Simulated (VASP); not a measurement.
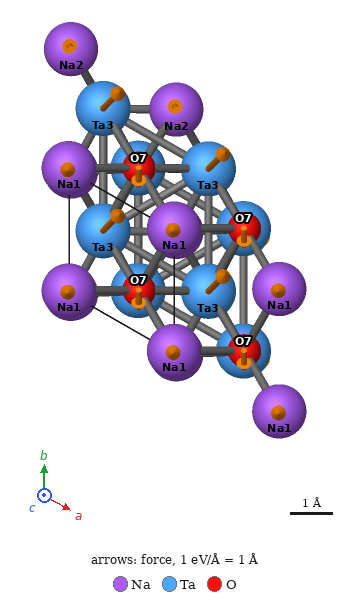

Starting geometry of crystalline NaTaO$_{2}$ (a generated structure, set up in P1) with the computed forces as orange arrows. A ball-and-stick model of the cell of the calculation, repeated 2 × 2 × 1 with one cell outlined, seen along the c axis.

The run lets cell and atoms move.

Level of theory: VASP 6.6.1, Kohn-Sham DFT of a periodic cell, PBE, VASP PAW PBE potentials, recommended.

Input
```
ALGO = Fast
EDIFF = 1E-5
EDIFFG = -0.03
ENCUT = 520
GGA = PE
IBRION = 2
ISIF = 3
ISMEAR = 0
ISYM = 0
LASPH = True
LCHARG = False
LREAL = Auto
LWAVE = False
NELM = 80
NSW = 110
PREC = Normal
SIGMA = 0.05
```

Launched with:
```bash
cat potpaw_PBE.64/Na_pv/POTCAR potpaw_PBE.64/Ta_pv/POTCAR potpaw_PBE.64/O/POTCAR > POTCAR
mpirun -np 1 vasp_std > vasp.out
```

Question: What follows when this structure is relaxed?

Answer: It isn't relaxed: the largest force vector, on a Ta atom, is 2.75 eV/Å. The final displacements follow the starting forces only in part (cosine between the two patterns 0.66). A Na atom moves most relative to the cell: 0.091 Å roughly along [−3 2 −1]. Largest moves by element: Na 0.091 Å, Ta 0.065 Å, O 0.045 Å. The volume changes by +3.0 %, with a 2.919 → 2.969 Å (+1.7 %), b 2.942 → 2.969 Å (+0.9 %), c 11.675 → 11.723 Å (+0.4 %), α 88.5° → 90.0°, β 90.7° → 90.0°, γ 119.9° → 120.0°. Among the contacts that change: Na–Ta 3.212 → 3.394 Å, O–Ta 2.068 → 2.165 Å, Na–Ta 3.301 → 3.395 Å, Na–O 2.260 → 2.348 Å. Bond angles that change, for instance: Na–O–Ta 170.8° → 174.5°, O–Na–O 105.3° → 101.7°, O–Na–O 176.3° → 179.9°. Within 0.06 Å the space group is P1 at the start and P6_3/mmc at the end; at a tighter tolerance it can be lower. The energy falls by 43.5 meV per atom in 25 geometry steps. The largest force component goes from 2.7 to 0.011 eV/Å. Pressure: 8.71 GPa at the start and −0.11 GPa at the end. At step 1 the optimiser overshot: the energy rose above the start, and later steps came back. It ran on 1 thread of Intel(R) Xeon(R) Platinum 8488C (Sapphire Rapids), on a shared host.

Run time: the PBE cell relaxation behind this (8 atoms in its input) needed 12 min on one MPI rank of Intel Xeon Platinum 8488C (Sapphire Rapids). The machine was shared, so the time is rough.

Refining the calculation:

The output of the VASP run above holds a warning:

```
You have a (more or less) 'small supercell' and for smaller cells
it is recommended to use the reciprocal-space projection scheme!
The real-space optimization is not efficient for small cells and it
is also less accurate ...
Therefore, set LREAL=.FALSE. in the INCAR file.
```

LREAL = Auto evaluates the projectors on a real-space grid. That approximation is meant to save time in large cells, and LREAL = .FALSE. avoids its error.

The run was repeated with this line in the INCAR, all else as before:

```
LREAL = .FALSE.
```

The warning no longer appears.

|  | first run | second run |
| --- | --- | --- |
| relaxed length of the first cell vector (Å) | 2.969 | 2.968 |
| relaxed length of the third cell vector (Å) | 11.723 | 11.721 |

Here the values hardly move, which could only be known by checking.

Both runs used VASP 6.6.1, the later one in a build with local bug fixes. The second took 6.6 min on one core of an Intel Xeon 6975P-C, on a shared host.
